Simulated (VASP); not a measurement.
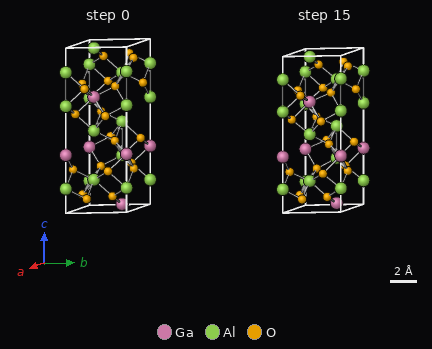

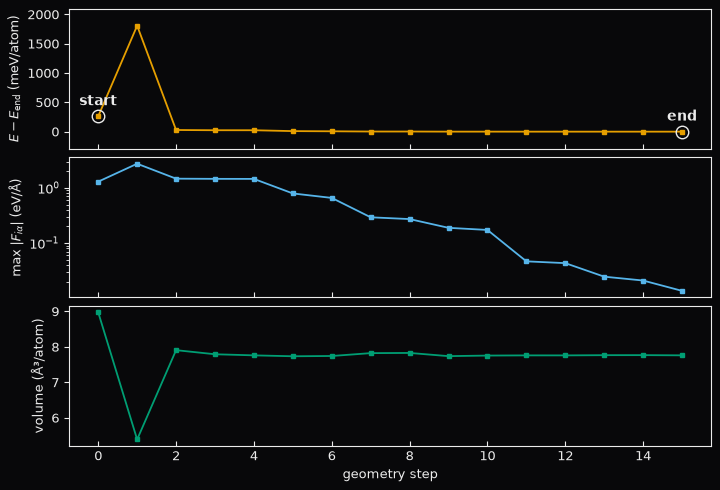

First and last geometry of a relaxation of solid Al3GaO6 (a generated structure, set up in R3), with the history of the run. A ball-and-stick model of the conventional cell (3 times the calculation's cell), seen slightly off an axis. Lengths and directions refer to the drawn axes.

The run lets cell and atoms move.

These are results of Kohn-Sham DFT of a periodic cell, LDA, VASP PAW LDA potentials, recommended (VASP), not measurements.

Input
```
  PREC = Accurate
  ENCUT = 300
  EDIFF = 1E-7
  ISMEAR = 0
  SIGMA = 0.02
  LREAL = False
  LASPH = True
  NELM = 60
  ALGO = Normal
  ISIF = 3
  LWAVE = False
  LCHARG = False
  IBRION = 2
  NSW = 60
  EDIFFG = -0.02
  KPAR = 4
```

Launched with:
```bash
cat potpaw_LDA.64/Ga_d/POTCAR potpaw_LDA.64/Al/POTCAR potpaw_LDA.64/O/POTCAR > POTCAR
mpirun -np 4 vasp_std > vasp.out
```

Q: Read the history and describe the run.

A: It converged. Over 15 geometry steps the energy falls by 262 meV per atom. Largest force component: 1.3 eV/Å at the start, 0.014 eV/Å at the end. The pressure goes from −57.83 to 0.09 GPa. The largest move relative to the cell is that of the Ga atom, 0.086 Å along +c. Largest moves by element: Ga 0.086 Å, O 0.080 Å, Al 0.040 Å. The volume changes by −13.5 %, with a = b 4.847 → 4.635 Å (−4.4 %), c 13.232 → 12.517 Å (−5.4 %). Some distances before and after: Al–O 2.007 → 1.877 Å, Al–Al 2.702 → 2.573 Å, Al–O 1.890 → 1.790 Å, Ga–O 1.890 → 1.837 Å. Bond angles that change, for instance: O–Ga–O 164.2° → 158.6°, Al–O–Al 132.2° → 137.2°, Ga–O–Al 132.2° → 127.4°. The space group stays R3 (No. 146). At step 1 the optimiser overshot: the energy rose above the start, and later steps came back. The volume changes by over a tenth within one run on a fixed set of plane waves, so the end point should be relaxed again from the new cell.

| step | E − E(0), meV/atom | largest force component, eV/Å | pressure, GPa | volume, Å³/atom |
| --- | --- | --- | --- | --- |
| 0 | 0.00 | 1.2971 | -57.83 | 8.975 |
| 1 | 1545.50 | 2.7418 | 311.71 | 5.391 |
| 2 | -234.08 | 1.4695 | -7.02 | 7.908 |
| 3 | -237.99 | 1.4581 | 0.06 | 7.793 |
| 4 | -238.16 | 1.4548 | 2.03 | 7.762 |
| 5 | -253.00 | 0.7930 | 2.31 | 7.736 |
| 6 | -256.04 | 0.6582 | 1.91 | 7.744 |
| 7 | -260.07 | 0.2931 | -3.57 | 7.825 |
| 8 | -260.08 | 0.2722 | -3.94 | 7.830 |
| 9 | -261.87 | 0.1889 | 1.52 | 7.740 |
| 10 | -261.96 | 0.1729 | 0.53 | 7.756 |
| 11 | -262.27 | 0.0467 | 0.16 | 7.761 |
| 12 | -262.27 | 0.0433 | 0.17 | 7.761 |
| 13 | -262.29 | 0.0246 | -0.23 | 7.767 |
| 14 | -262.29 | 0.0209 | -0.30 | 7.768 |
| 15 | -262.30 | 0.0136 | 0.09 | 7.762 |

Cost: the LDA cell relaxation behind this (10 atoms in its input) needed 47 s of wall time on 4 MPI ranks of Intel Xeon Platinum 8488C (Sapphire Rapids). The host was shared, so the time is rough.

Refining the calculation:

A setting needs another look in the VASP run above. ENCUT = 300 eV lies below the default cutoff (ENMAX) of the O potential. An incomplete basis shows most in the stress, where it acts as a false pressure (Pulay stress), and so also in a relaxed cell. The usual choice for stresses is about 1.3 times the largest ENMAX.

The run was repeated with this line in the INCAR, and nothing else changed:

```
ENCUT = 520
```

|  | first run | second run |
| --- | --- | --- |
| relaxed volume per atom (Å³) | 7.76 | 8.62 |
| relaxed length of the first cell vector (Å) | 4.635 | 4.792 |
| relaxed length of the third cell vector (Å) | 4.957 | 5.143 |
| gap on the k mesh (eV) | 6.29 | 5.18 |

With the change the gap falls by 1.11 eV and the relaxed volume per atom grows by 0.86 Å³ (11 %). As far as this setting goes, the second run's values are the better ones. The other settings and the input cell are as before, and weren't tested. The table's cell vectors are those of the input file, which needn't be the axes named or drawn above.

Both runs used VASP 6.6.1, the later one in a build with local bug fixes that don't change this comparison. The second took 83 s on one core of an Intel Xeon 6975P-C, on a shared host.
